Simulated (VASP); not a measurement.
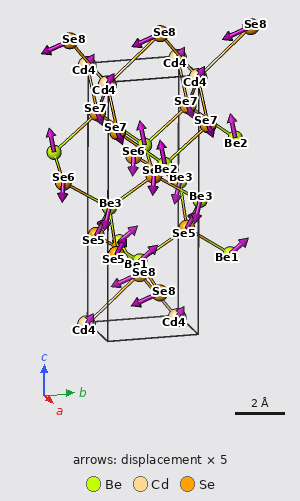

A relaxation of crystalline Be3CdSe4 (a generated structure, set up in P1). The starting structure is drawn; purple arrows show the displacements (the part carried along by the change of the cell is left out), magnified 5 times.

A ball-and-stick model of the cell of the calculation, seen slightly off an axis.

The run lets cell and atoms move.

Method: Kohn-Sham DFT of a periodic cell, PBE, VASP PAW PBE potentials, recommended in VASP.

The input:
```
PREC     = Normal         # precision mode
ENCUT    = 520            # plane-wave cutoff, eV
EDIFF    = 1E-5           # SCF threshold, eV
ISMEAR   = 0              # smearing method
SIGMA    = 0.05           # smearing width, eV
LREAL    = Auto         
LASPH    = T              # aspherical terms in the spheres
NELM     = 80             # most SCF steps
ALGO     = Fast           # electronic algorithm
ISIF     = 3              # what is computed and relaxed
LWAVE    = F              # write WAVECAR
LCHARG   = F              # write CHGCAR
GGA      = PE             # functional
IBRION   = 2              # ionic algorithm
NSW      = 110            # ionic steps
EDIFFG   = -0.03          # ionic threshold
ISYM     = 0
```

Command:
```bash
cat potpaw_PBE.64/Be/POTCAR potpaw_PBE.64/Cd/POTCAR potpaw_PBE.64/Se/POTCAR > POTCAR
mpirun -np 1 vasp_std > vasp.out
```

Question: Describe the change and its energy.

Answer: Over 21 geometry steps the energy falls by 1.542 eV per cell of the calculation. Largest force component: 2.9 eV/Å at the start, 0.02 eV/Å at the end. The pressure goes from 2.75 to 0.01 GPa. Se8 moves most relative to the cell: 0.27 Å roughly along [−1 −3 −1]. By element the largest moves are Se 0.27 Å, Be 0.21 Å, Cd 0.12 Å. Cell: a 3.796 → 3.791 Å (−0.1 %), b 3.849 → 3.790 Å (−1.5 %), c 10.999 → 11.166 Å (+1.5 %), α 88.4° → 90.0°, β 89.4° → 89.9°, γ 90.6° → 90.0°. Volume −0.1 %. Near-neighbour distances that change, for instance: Cd4–Se8 3.043 → 2.637 Å, Se5–Se8 3.342 → 3.657 Å, Be2–Se6 1.971 → 2.279 Å, Be3–Se5 2.577 → 2.275 Å. Bond angles that change, for instance: Se6–Be2–Se6 129.6° → 112.5°, Be2–Se6–Be2 129.6° → 112.5°, Se5–Be1–Se8 92.7° → 107.5°. The space group stays P1 (No. 1).

The PBE cell relaxation behind this (8 atoms in its input) took 7.3 min of wall time on one MPI rank of Intel Xeon Platinum 8488C (Sapphire Rapids). The host was shared with other jobs, which can slow a run.

A second look at the settings:

There is a warning in the output of the VASP run above:

```
You have a (more or less) 'small supercell' and for smaller cells
it is recommended to use the reciprocal-space projection scheme!
The real-space optimization is not efficient for small cells and it
is also less accurate ...
Therefore, set LREAL=.FALSE. in the INCAR file.
```

LREAL = Auto evaluates the projectors on a real-space grid. That approximation is meant to save time in large cells, and LREAL = .FALSE. avoids its error.

The run was repeated with this line in the INCAR, all else as before:

```
LREAL = .FALSE.
```

The warning no longer appears.

|  | first run | second run |
| --- | --- | --- |
| relaxed length of the first cell vector (Å) | 3.791 | 3.793 |
| relaxed length of the second cell vector (Å) | 3.790 | 3.792 |
| relaxed length of the third cell vector (Å) | 11.166 | 11.167 |

Here the values hardly move, which could only be known by checking. The table's cell vectors are those of the input file, which needn't be the axes named or drawn above.

Both runs used VASP 6.6.1, the later one in a build with local bug fixes. The second took 6.4 min on one core of an Intel Xeon 6975P-C, on a shared host.
